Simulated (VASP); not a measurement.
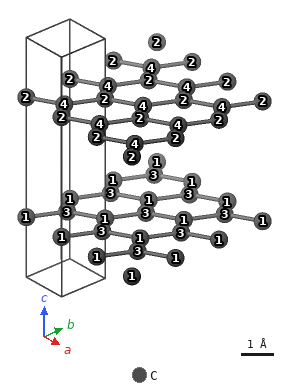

Starting structure of solid C (set up in P6_3/mmc). The picture is a ball-and-stick view of the cell of the calculation, repeated 3 × 3 × 1 with one cell outlined, seen slightly off an axis.

The run lets cell and atoms move.

Level of theory: VASP, Kohn-Sham DFT of a periodic cell, PBE with D3(BJ), VASP PAW PBE potentials, recommended.

The input:
```
SYSTEM = C
PREC = Accurate
ENCUT = 350
EDIFF = 1E-7
ISMEAR = 0
SIGMA = 0.02
LREAL = .False.
LASPH = .True.
NELM = 100
ALGO = Normal
ISIF = 3
LWAVE = .False.
LCHARG = .False.
GGA = PE
IVDW = 12
IBRION = 2
NSW = 80
EDIFFG = -0.002
```

Launched with:
```bash
cat potpaw_PBE.64/C/POTCAR > POTCAR
mpirun -np 1 vasp_std > vasp.out
```

The structure:
```
C
1.0
     2.46729    0.00000    0.00000
    -1.23365    2.13674    0.00000
     0.00000    0.00000    7.80307
C
4
Direct
  0.00000 0.00000 0.25000
  0.00000 0.00000 0.75000
  0.33333 0.66667 0.25000
  0.66667 0.33333 0.75000
```

What does the optimiser find from here?

No atom moves by more than 0.005 Å relative to the cell. The volume changes by −16.8 %, with a = b 2.467 → 2.460 Å (−0.3 %), c 7.803 → 6.534 Å (−16.3 %). Among the contacts that change: C1–C3 1.424 → 1.420 Å. The space group stays P6_3/mmc (No. 194). After 15 geometry steps the energy has fallen by 48.0 meV per atom. All forces vanish by symmetry, so only the cell relaxes. Pressure: −6.37 GPa at the start and −0.01 GPa at the end. The volume changes by over a tenth within one run on a fixed set of plane waves, so the end point should be relaxed again from the new cell.

After the run, drawn alike:

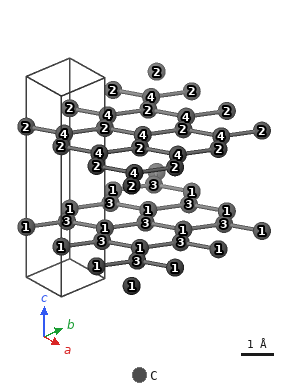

Run time: the PBE+D3(BJ) cell relaxation behind this (4 atoms in its input) took 88 s on one MPI rank of Intel Xeon 6975P-C (Granite Rapids). The host was shared, so the time is rough.

Checking the settings:

There is a fault in the input of the VASP run above. ENCUT = 350 eV lies below the default cutoff (ENMAX) of the C potential. An incomplete basis shows most in the stress, where it acts as a false pressure (Pulay stress), and so also in a relaxed cell. The usual choice for stresses is about 1.3 times the largest ENMAX.

The run was repeated with this line in the INCAR, and nothing else changed:

```
ENCUT = 520
```

|  | first run | second run |
| --- | --- | --- |
| relaxed volume per atom (Å³) | 8.56 | 8.80 |
| relaxed length of the first cell vector (Å) | 2.460 | 2.466 |
| relaxed length of the third cell vector (Å) | 6.534 | 6.680 |

With the change the relaxed volume per atom grows by 0.24 Å³ (2.8 %). As far as this setting goes, the second run's values are the better ones. But the second run ends far from its input cell, whose plane waves it kept, so it should be relaxed again from there. The other settings and the input cell are as before, and weren't tested. The table's cell vectors are those of the input file, which needn't be the axes named or drawn above.

Both runs used VASP 6.6.1, the later one in a build with local bug fixes that don't change this comparison. The second took 183 s on one core of an Intel Xeon 6975P-C, on a shared host.
